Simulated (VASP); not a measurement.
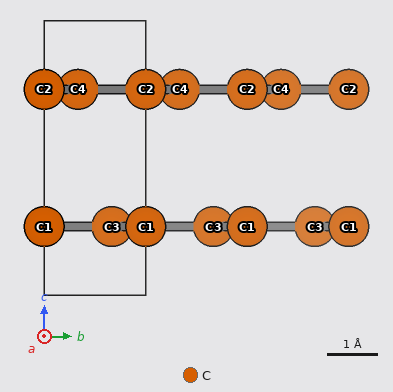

This is the input geometry for a relaxation of solid C (set up in P6_3/mmc). A ball-and-stick model of the cell of the calculation, repeated 1 × 3 × 1 with one cell outlined, seen along the a axis.

The run lets cell and atoms move.

The calculation used Kohn-Sham DFT of a periodic cell, PBE with D3(BJ), VASP PAW PBE potentials, recommended (VASP 6.6.1).

The input:
```
SYSTEM = C
PREC = Accurate ; ENCUT = 200
EDIFF = 1E-7 ; ISMEAR = 0
SIGMA = 0.02 ; LREAL = .False.
LASPH = .True. ; NELM = 100
ALGO = Normal ; ISIF = 3
LWAVE = .False. ; LCHARG = .False.
GGA = PE ; IVDW = 12
IBRION = 2 ; NSW = 80
EDIFFG = -0.002 ; KPAR = 4
```

Command:
```bash
cat potpaw_PBE.64/C/POTCAR > POTCAR
mpirun -np 4 vasp_std > vasp.out
```

The structure:
```
CELL_PARAMETERS angstrom
2.37189 0.00000 0.00000
-1.18594 2.05412 0.00000
0.00000 0.00000 5.55221
ATOMIC_POSITIONS crystal
C 0.00000 0.00000 0.25000
C 0.00000 0.00000 0.75000
C 0.33333 0.66667 0.25000
C 0.66667 0.33333 0.75000
```

> Predict the outcome.

No atom moves by more than 0.005 Å relative to the cell. The volume changes by −13.8 %, with a = b 2.372 → 2.341 Å (−1.3 %), c 5.552 → 4.914 Å (−11.5 %). Some distances before and after: C1–C3 1.369 → 1.352 Å. The space group stays P6_3/mmc (No. 194). The energy falls by 190 meV per atom in 10 geometry steps. All forces vanish by symmetry, so only the cell relaxes. Pressure: −39.23 GPa at the start and 0.02 GPa at the end. The volume changes by over a tenth within one run on a fixed set of plane waves, so the end point should be relaxed again from the new cell.

After the run, drawn alike:

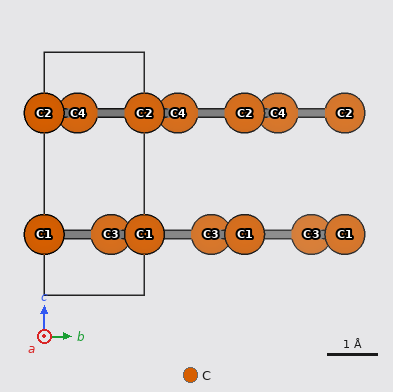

The PBE+D3(BJ) cell relaxation behind this (4 atoms in its input) took 17 s (wall time) on 4 MPI ranks of Intel Xeon Platinum 8375C (Ice Lake). The host was shared with other jobs, which can slow a run.

Follow-up:

There is a fault in the input of the VASP run above. ENCUT = 200 eV lies below the default cutoff (ENMAX) of the C potential. An incomplete basis shows most in the stress, where it acts as a false pressure (Pulay stress), and so also in a relaxed cell. The usual choice for stresses is about 1.3 times the largest ENMAX.

So the calculation was run again with this line in the INCAR, all else as before:

```
ENCUT = 520
```

|  | first run | second run |
| --- | --- | --- |
| relaxed volume per atom (Å³) | 5.83 | 8.48 |
| relaxed length of the first cell vector (Å) | 2.341 | 2.465 |
| relaxed length of the third cell vector (Å) | 4.914 | 6.446 |

With the change the relaxed volume per atom grows by 2.65 Å³ (45 %). As far as this setting goes, the second run's values are the better ones. But the second run ends far from its input cell, whose plane waves it kept, so it should be relaxed again from there. The other settings and the input cell are as before, and weren't tested. The table's cell vectors are those of the input file, which needn't be the axes named or drawn above.

Both runs used VASP 6.6.1, the later one in a build with local bug fixes that don't change this comparison. The second took 135 s on one core of an Intel Xeon Platinum 8375C, on a shared host.
